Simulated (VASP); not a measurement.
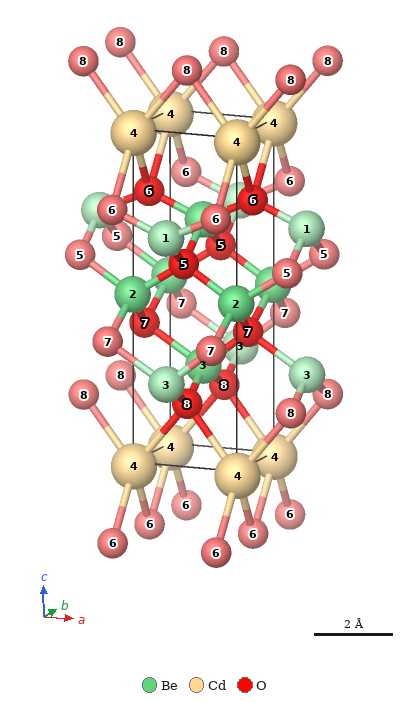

**Figure 1.** The starting structure (ball-and-stick view of the cell of the calculation, set on other vectors, seen slightly off an axis; neighbours outside the cell are drawn fainter; atoms are numbered from 1 in the order of the input).

## Geometry relaxation, with input and output: Be$_{3}$CdO$_{4}$ (part 1 of 4)

Be$_{3}$CdO$_{4}$ (8 atoms in the cell), computed with Kohn-Sham DFT of a periodic cell, PBE, VASP PAW PBE potentials, recommended, no spin polarisation (VASP 6.6.1).

The structure was built on a prototype by a generator; it need not be a known phase.

### OSZICAR
```
N       E                     dE             d eps       ncg     rms          rms(c)
DAV:   1     0.297223715432E+03    0.29722E+03   -0.23463E+04  2088   0.159E+03
DAV:   2    -0.364089895205E+02   -0.33363E+03   -0.32434E+03  2468   0.386E+02
DAV:   3    -0.560441611549E+02   -0.19635E+02   -0.19555E+02  2624   0.109E+02
DAV:   4    -0.562543726081E+02   -0.21021E+00   -0.20990E+00  2604   0.121E+01
DAV:   5    -0.562569289959E+02   -0.25564E-02   -0.25554E-02  2550   0.121E+00    0.156E+01
RMM:   6    -0.485540301789E+02    0.77029E+01   -0.24990E+01  2080   0.275E+01    0.110E+01
RMM:   7    -0.483412828698E+02    0.21275E+00   -0.25750E+00  2081   0.883E+00    0.460E+00
RMM:   8    -0.481865546080E+02    0.15473E+00   -0.70345E-01  2081   0.420E+00    0.350E+00
RMM:   9    -0.481819640280E+02    0.45906E-02   -0.29602E-01  2090   0.312E+00    0.738E-01
RMM:  10    -0.481828099722E+02   -0.84594E-03   -0.74047E-02  2166   0.144E+00    0.744E-01
RMM:  11    -0.481826813392E+02    0.12863E-03   -0.12323E-02  2136   0.678E-01    0.288E-01
RMM:  12    -0.481824989596E+02    0.18238E-03   -0.33302E-03  2096   0.358E-01    0.126E-01
RMM:  13    -0.481825467760E+02   -0.47816E-04   -0.55045E-04  2039   0.154E-01    0.718E-02
RMM:  14    -0.481825156149E+02    0.31161E-04   -0.18081E-04  1921   0.817E-02    0.297E-02
RMM:  15    -0.481825184378E+02   -0.28229E-05   -0.29976E-05  1431   0.305E-02
   1 F= -.48182518E+02 E0= -.48182518E+02  d E =-.481825E+02
       N       E                     dE             d eps       ncg     rms          rms(c)
DAV:   1    -0.484091121542E+02   -0.22660E+00   -0.33256E+02  2080   0.130E+02    0.703E+00
RMM:   2    -0.490779403693E+02   -0.66883E+00   -0.94965E+00  2080   0.223E+01    0.230E+00
RMM:   3    -0.490229843722E+02    0.54956E-01   -0.70433E-01  2080   0.668E+00    0.149E+00
RMM:   4    -0.489851223518E+02    0.37862E-01   -0.42794E-01  2080   0.412E+00    0.738E-01
RMM:   5    -0.489781655086E+02    0.69568E-02   -0.33654E-02  2088   0.161E+00    0.382E-01
RMM:   6    -0.489792423813E+02   -0.10769E-02   -0.42242E-02  2080   0.115E+00    0.342E-01
RMM:   7    -0.489768839232E+02    0.23585E-02   -0.67242E-03  2085   0.497E-01    0.126E-01
RMM:   8    -0.489770890065E+02   -0.20508E-03   -0.46594E-03  2080   0.389E-01    0.772E-02
RMM:   9    -0.489769945606E+02    0.94446E-04   -0.35547E-04  1976   0.157E-01    0.497E-02
RMM:  10    -0.489769518958E+02    0.42665E-04   -0.34592E-04  1927   0.101E-01    0.822E-03
RMM:  11    -0.489769549431E+02   -0.30473E-05   -0.30270E-05  1478   0.343E-02
   2 F= -.48976955E+02 E0= -.48976955E+02  d E =-.794437E+00
       N       E                     dE             d eps       ncg     rms          rms(c)
DAV:   1    -0.489771367812E+02   -0.18489E-03   -0.11173E-01  2636   0.239E+00    0.107E-01
RMM:   2    -0.489772225710E+02   -0.85790E-04   -0.22960E-03  2080   0.339E-01    0.410E-02
RMM:   3    -0.489771974431E+02    0.25128E-04   -0.20310E-04  2053   0.105E-01    0.184E-02
RMM:   4    -0.489771917445E+02    0.56986E-05   -0.46518E-05  1671   0.445E-02
   3 F= -.48977192E+02 E0= -.48977192E+02  d E =-.794673E+00
       N       E                     dE             d eps       ncg     rms          rms(c)
DAV:   1    -0.492567879822E+02   -0.27959E+00   -0.45593E+01  2080   0.510E+01    0.368E+00
RMM:   2    -0.490998052806E+02    0.15698E+00   -0.15034E+00  2080   0.928E+00    0.126E+00
RMM:   3    -0.490989821547E+02    0.82313E-03   -0.19082E-01  2080   0.313E+00    0.571E-01
RMM:   4    -0.490947227690E+02    0.42594E-02   -0.16920E-02  2096   0.108E+00    0.410E-01
RMM:   5    -0.490943789163E+02    0.34385E-03   -0.75326E-03  2080   0.582E-01    0.206E-01
RMM:   6    -0.490941705403E+02    0.20838E-03   -0.16490E-03  2116   0.288E-01    0.970E-02
RMM:   7    -0.490942247192E+02   -0.54179E-04   -0.48939E-04  2052   0.133E-01    0.428E-02
RMM:   8    -0.490942072275E+02    0.17492E-04   -0.70677E-05  1769   0.584E-02    0.136E-02
RMM:   9    -0.490942108453E+02   -0.36179E-05   -0.41331E-05  1658   0.368E-02
   4 F= -.49094211E+02 E0= -.49094211E+02  d E =-.117019E+00
       N       E                     dE             d eps       ncg     rms          rms(c)
DAV:   1    -0.491194433095E+02   -0.25236E-01   -0.48485E+00  2142   0.167E+01    0.120E+00
RMM:   2    -0.491026418320E+02    0.16801E-01   -0.14498E-01  2080   0.297E+00    0.460E-01
RMM:   3    -0.491023379419E+02    0.30389E-03   -0.19833E-02  2080   0.100E+00    0.202E-01
RMM:   4    -0.491019254163E+02    0.41253E-03   -0.17643E-03  2097   0.352E-01    0.152E-01
RMM:   5    -0.491018867745E+02    0.38642E-04   -0.78779E-04  2077   0.186E-01    0.694E-02
RMM:   6    -0.491018635761E+02    0.23198E-04   -0.16701E-04  1920   0.912E-02    0.346E-02
RMM:   7    -0.491018700193E+02   -0.64433E-05   -0.53593E-05  1646   0.433E-02
   5 F= -.49101870E+02 E0= -.49101870E+02  d E =-.124678E+00
       N       E                     dE             d eps       ncg     rms          rms(c)
DAV:   1    -0.491275328242E+02   -0.25669E-01   -0.17203E+01  2084   0.300E+01    0.128E+00
RMM:   2    -0.491303698308E+02   -0.28370E-02   -0.29676E-01  2080   0.423E+00    0.103E+00
RMM:   3    -0.491287149247E+02    0.16549E-02   -0.25252E-02  2080   0.125E+00    0.525E-01
RMM:   4    -0.491269107285E+02    0.18042E-02   -0.49307E-03  2081   0.554E-01    0.304E-01
RMM:   5    -0.491267651255E+02    0.14560E-03   -0.11732E-03  2092   0.260E-01    0.886E-02
RMM:   6    -0.491267698449E+02   -0.47194E-05   -0.26588E-04  2145   0.106E-01    0.385E-02
RMM:   7    -0.491267706562E+02   -0.81130E-06   -0.34829E-05  1445   0.402E-02
   6 F= -.49126771E+02 E0= -.49126771E+02  d E =-.249006E-01
       N       E                     dE             d eps       ncg     rms          rms(c)
DAV:   1    -0.491270802307E+02   -0.31039E-03   -0.17342E-01  2304   0.300E+00    0.130E-01
RMM:   2    -0.491270934088E+02   -0.13178E-04   -0.30151E-03  2080   0.412E-01    0.944E-02
RMM:   3    -0.491270757727E+02    0.17636E-04   -0.25627E-04  2080   0.125E-01    0.450E-02
RMM:   4    -0.491270592754E+02    0.16497E-04   -0.43869E-05  1638   0.519E-02    0.274E-02
RMM:   5    -0.491270583384E+02    0.93699E-06   -0.11532E-05  1228   0.254E-02
   7 F= -.49127058E+02 E0= -.49127058E+02  d E =-.251883E-01
       N       E                     dE             d eps       ncg     rms          rms(c)
DAV:   1    -0.491334153167E+02   -0.63560E-02   -0.20834E+00  2098   0.106E+01    0.391E-01
RMM:   2    -0.491344561508E+02   -0.10408E-02   -0.35395E-02  2080   0.140E+00    0.200E-01
RMM:   3    -0.491341447582E+02    0.31139E-03   -0.28954E-03  2080   0.419E-01    0.101E-01
RMM:   4    -0.491339904661E+02    0.15429E-03   -0.65967E-04  2082   0.184E-01    0.512E-02
RMM:   5    -0.491339870225E+02    0.34436E-05   -0.12562E-04  2080   0.858E-02    0.177E-02
RMM:   6    -0.491339878522E+02   -0.82968E-06   -0.25133E-05  1400   0.333E-02
   8 F= -.49133988E+02 E0= -.49133988E+02  d E =-.692951E-02
       N       E                     dE             d eps       ncg     rms          rms(c)
DAV:   1    -0.491345092802E+02   -0.52226E-03   -0.27826E-01  2278   0.386E+00    0.143E-01
RMM:   2    -0.491346466284E+02   -0.13735E-03   -0.47654E-03  2080   0.510E-01    0.728E-02
RMM:   3    -0.491346056704E+02    0.40958E-04   -0.38639E-04  2080   0.152E-01    0.369E-02
RMM:   4    -0.491345847633E+02    0.20907E-04   -0.85201E-05  1928   0.661E-02    0.189E-02
RMM:   5    -0.491345840763E+02    0.68698E-06   -0.16897E-05  1299   0.312E-02
   9 F= -.49134584E+02 E0= -.49134584E+02  d E =-.752574E-02
       N       E                     dE             d eps       ncg     rms          rms(c)
DAV:   1    -0.491388153207E+02   -0.42306E-02   -0.12757E+00  2096   0.765E+00    0.412E-01
RMM:   2    -0.491369032052E+02    0.19121E-02   -0.18196E-02  2080   0.104E+00    0.234E-01
RMM:   3    -0.491367446545E+02    0.15855E-03   -0.25455E-03  2080   0.356E-01    0.109E-01
RMM:   4    -0.491366336699E+02    0.11098E-03   -0.29930E-04  2087   0.140E-01    0.768E-02
RMM:   5    -0.491366247893E+02    0.88805E-05   -0.14939E-04  2081   0.785E-02    0.283E-02
RMM:   6    -0.491366224953E+02    0.22940E-05   -0.32955E-05  1499   0.401E-02
  10 F= -.49136622E+02 E0= -.49136622E+02  d E =-.203842E-02
       N       E                     dE             d eps       ncg     rms          rms(c)
DAV:   1    -0.491366606433E+02   -0.35854E-04   -0.83959E-03  2636   0.622E-01    0.362E-02
RMM:   2    -0.491366446819E+02    0.15961E-04   -0.12363E-04  2077   0.872E-02    0.181E-02
RMM:   3    -0.491366433458E+02    0.13361E-05   -0.19905E-05  1168   0.312E-02
  11 F= -.49136643E+02 E0= -.49136643E+02  d E =-.205927E-02
       N       E                     dE             d eps       ncg     rms          rms(c)
DAV:   1    -0.491371601636E+02   -0.51548E-03   -0.32674E-01  2102   0.384E+00    0.102E-01
RMM:   2    -0.491373252403E+02   -0.16508E-03   -0.31825E-03  2080   0.423E-01    0.512E-02
RMM:   3    -0.491373010036E+02    0.24237E-04   -0.27595E-04  2080   0.130E-01    0.245E-02
RMM:   4    -0.491372930592E+02    0.79445E-05   -0.52296E-05  1777   0.523E-02
  12 F= -.49137293E+02 E0= -.49137293E+02  d E =-.649713E-03
       N       E                     dE             d eps       ncg     rms          rms(c)
DAV:   1    -0.491373637768E+02   -0.62773E-04   -0.13603E-01  2114   0.248E+00    0.648E-02
RMM:   2    -0.491374321743E+02   -0.68398E-04   -0.13160E-03  2080   0.271E-01    0.335E-02
RMM:   3    -0.491374225413E+02    0.96331E-05   -0.11359E-04  2064   0.818E-02    0.162E-02
RMM:   4    -0.491374192621E+02    0.32791E-05   -0.21179E-05  1271   0.325E-02
  13 F= -.49137419E+02 E0= -.49137419E+02  d E =-.775916E-03
       N       E                     dE             d eps       ncg     rms          rms(c)
DAV:   1    -0.491376867424E+02   -0.26420E-03   -0.22359E-01  2084   0.334E+00    0.124E-01
RMM:   2    -0.491376695985E+02    0.17144E-04   -0.30941E-03  2080   0.423E-01    0.609E-02
RMM:   3    -0.491376439500E+02    0.25648E-04   -0.30413E-04  2080   0.132E-01    0.313E-02
RMM:   4    -0.491376296084E+02    0.14342E-04   -0.52446E-05  1716   0.530E-02    0.186E-02
RMM:   5    -0.491376284380E+02    0.11704E-05   -0.14568E-05  1242   0.264E-02
  14 F= -.49137628E+02 E0= -.49137628E+02  d E =-.209176E-03
       N       E                     dE             d eps       ncg     rms          rms(c)
DAV:   1    -0.491376333621E+02   -0.37538E-05   -0.23621E-03  2490   0.343E-01    0.144E-02
RMM:   2    -0.491376324108E+02    0.95136E-06   -0.31871E-05  1321   0.423E-02
  15 F= -.49137632E+02 E0= -.49137632E+02  d E =-.213149E-03
       N       E                     dE             d eps       ncg     rms          rms(c)
DAV:   1    -0.491377446436E+02   -0.11128E-03   -0.10934E-01  2100   0.210E+00    0.803E-02
RMM:   2    -0.491377257461E+02    0.18898E-04   -0.10294E-03  2080   0.246E-01    0.312E-02
RMM:   3    -0.491377246826E+02    0.10635E-05   -0.12304E-04  2080   0.817E-02    0.155E-02
RMM:   4    -0.491377228619E+02    0.18207E-05   -0.14286E-05  1238   0.294E-02
  16 F= -.49137723E+02 E0= -.49137723E+02  d E =-.904511E-04
```

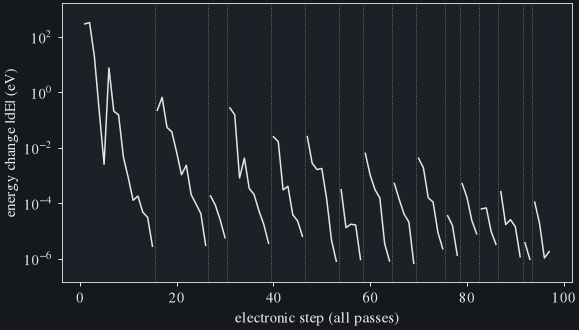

**Figure 2.** Convergence of the self-consistent field: energy change |dE| against the electronic step. Each stretch between dotted lines is the SCF of one geometry step of a relaxation. The 16 ionic steps take 2 to 15 electronic steps each. The density is held fixed in the first few steps, and dE rises again when its update begins.

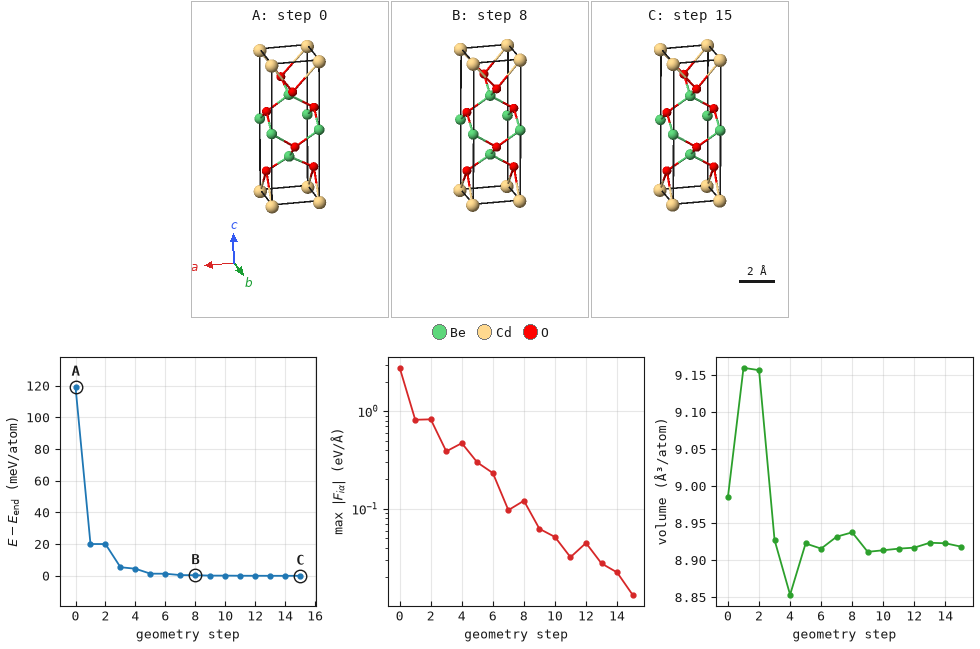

**Figure 3.** Frames of the relaxation (ball-and-stick view of the cell of the calculation, seen at an oblique angle) above the curves, on which the letters mark them (steps are counted from 0).

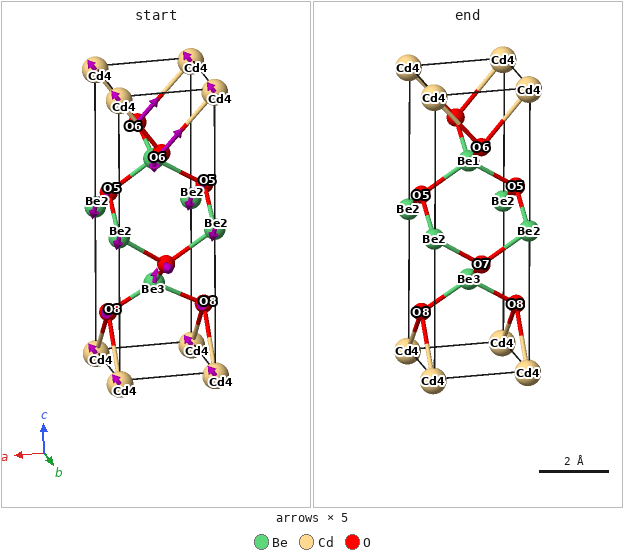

**Figure 4.** Before (left) and after (right) the relaxation, at one scale (ball-and-stick view of the cell of the calculation, seen at an oblique angle). The pink arrows give the displacements (without the part carried along by the change of the cell), magnified 5 times. The energy falls by 119 meV per atom in 15 geometry steps. Largest force component: 2.8 eV/Å at the start, 0.013 eV/Å at the end. O6 moves most relative to the cell: 0.19 Å. Largest moves by element: O 0.19 Å, Be 0.11 Å, Cd 0.08 Å. The volume changes by −0.8 %, with a 2.905 → 2.861 Å (−1.5 %), b 2.848 → 2.862 Å (+0.5 %), c 8.697 → 8.714 Å (+0.2 %), α 91.2° → 89.9°, β 89.8° → 90.2°, γ 88.0° → 90.0°. Among the contacts that change: Be3–O7 1.922 → 1.696 Å, Cd4–O6 2.367 → 2.186 Å, Be1–O6 1.554 → 1.680 Å, Be1–O5 1.813 → 1.697 Å. Among the angles that change: O6–Be1–O6 130.4° → 116.8°, Be1–O6–Be1 130.4° → 116.8°, Be1–O6–Cd4 102.6° → 114.1°. The space group (tolerance 0.01 Å) goes from P1 (No. 1) to C2 (No. 5). (Atoms are counted from 1 in the order of the input.)

### Parts of OUTCAR
```
PREC = Normal
   ENCUT = 520
   EDIFF = 1E-5
   ISMEAR = 0
   LREAL = Auto
   LASPH = True
   NELM = 80
   ISIF = 3
   GGA = PE
   IBRION = 2
   NSW = 110
   EDIFFG = -0.03
   ISYM = 0

 ion  position               nearest neighbor table
   1  0.511  0.500  0.714-   6 1.55   6 1.58   5 1.65   5 1.81
   2  1.000  0.994  0.503-   5 1.63   5 1.73   7 1.75   7 1.80
   3  0.511  0.503  0.276-   7 1.54   8 1.60   8 1.67   7 1.92
   4  0.998  0.005  0.987-   6 2.16   8 2.26   8 2.27   6 2.37
   5  0.979  0.480  0.606-   2 1.63   1 1.65   2 1.73   1 1.81
   6  0.556  0.997  0.788-   1 1.55   1 1.58   4 2.16   4 2.37
   7  0.493  0.928  0.388-   3 1.54   2 1.75   2 1.80   3 1.92
   8  0.999  0.521  0.189-   3 1.60   3 1.67   4 2.26   4 2.27

IMPORTANT INFORMATION: All symmetrisations will be switched off!
NOSYMM: (Re-)initialisation of all symmetry stuff for point group C_1.

----------------------------------------------------------------------------------------

                                     Primitive cell

  volume of cell :      71.8891

  direct lattice vectors                    reciprocal lattice vectors
     2.904479660  0.049842560  0.004649170     0.344400310 -0.006035035 -0.000622439
     0.049842560  2.847341650 -0.028939650    -0.006035035  0.351346746  0.003573732
     0.014171090 -0.088210650  8.696245030    -0.000204206  0.001172450  0.115004386

  length of vectors
     2.904911013  2.847924903  8.696703948     0.344453745  0.351416746  0.115010543

  position of ions in fractional coordinates (direct lattice)
     0.511088010  0.499757540  0.713964840
     0.999806080  0.993860080  0.503140690
     0.511491610  0.502902800  0.275953470
     0.997827320  0.005177690  0.987100760
     0.978534180  0.480178270  0.606146700
     0.556177900  0.996879090  0.788134870
     0.493207450  0.928359300  0.387633760
     0.998876610  0.521262800  0.189253380

  ion indices of the primitive-cell ions
   primitive index   ion index
                 1           1
                 2           2
                 3           3
                 4           4
                 5           5
                 6           6
                 7           7
                 8           8

----------------------------------------------------------------------------------------

 KPOINTS: regular mesh

Automatic generation of k-mesh.
 Grid dimensions read from file:
 generate k-points for:    6    6    2

 Generating k-lattice:

  Cartesian coordinates                     Fractional coordinates (reciprocal lattice)
     0.057400052 -0.001005839 -0.000103740     0.166666667  0.000000000  0.000000000
    -0.001005839  0.058557791  0.000595622     0.000000000  0.166666667  0.000000000
    -0.000102103  0.000586225  0.057502193    -0.000000000  0.000000000  0.500000000

  Length of vectors
     0.057408958  0.058569458  0.057505272

  Shift w.r.t. Gamma in fractional coordinates (k-lattice)
     0.000000000  0.000000000  0.000000000

 Subroutine IBZKPT returns following result:
 ===========================================

 Found     40 irreducible k-points:
```

Time and hardware: the PBE cell relaxation behind this (8 atoms in its input) needed 2.9 min of wall time on one MPI rank of Intel Xeon Platinum 8488C (Sapphire Rapids). Command: `mpirun -np 1 vasp_std > vasp.out`. The host was shared with other jobs.

Refining the calculation:

There is a warning in the output of the VASP run above:

```
You have a (more or less) 'small supercell' and for smaller cells
it is recommended to use the reciprocal-space projection scheme!
The real-space optimization is not efficient for small cells and it
is also less accurate ...
Therefore, set LREAL=.FALSE. in the INCAR file.
```

LREAL = Auto evaluates the projectors on a real-space grid. That approximation is meant to save time in large cells, and LREAL = .FALSE. avoids its error.

So the calculation was run again with this line in the INCAR, all else as before:

```
LREAL = .FALSE.
```

The warning no longer appears.

|  | first run | second run |
| --- | --- | --- |
| energy per atom, σ → 0 (eV) | -6.1422 | -6.1420 |
| relaxed length of the first cell vector (Å) | 2.861 | 2.861 |
| relaxed length of the second cell vector (Å) | 2.862 | 2.862 |
| relaxed length of the third cell vector (Å) | 8.714 | 8.716 |

Here the values hardly move, which could only be known by checking. The table's cell vectors are those of the input file, which needn't be the axes named or drawn above.

Both runs used VASP 6.6.1, the later one in a build with local bug fixes. The second took 132 s on one core of an Intel Xeon 6975P-C, on a shared host.
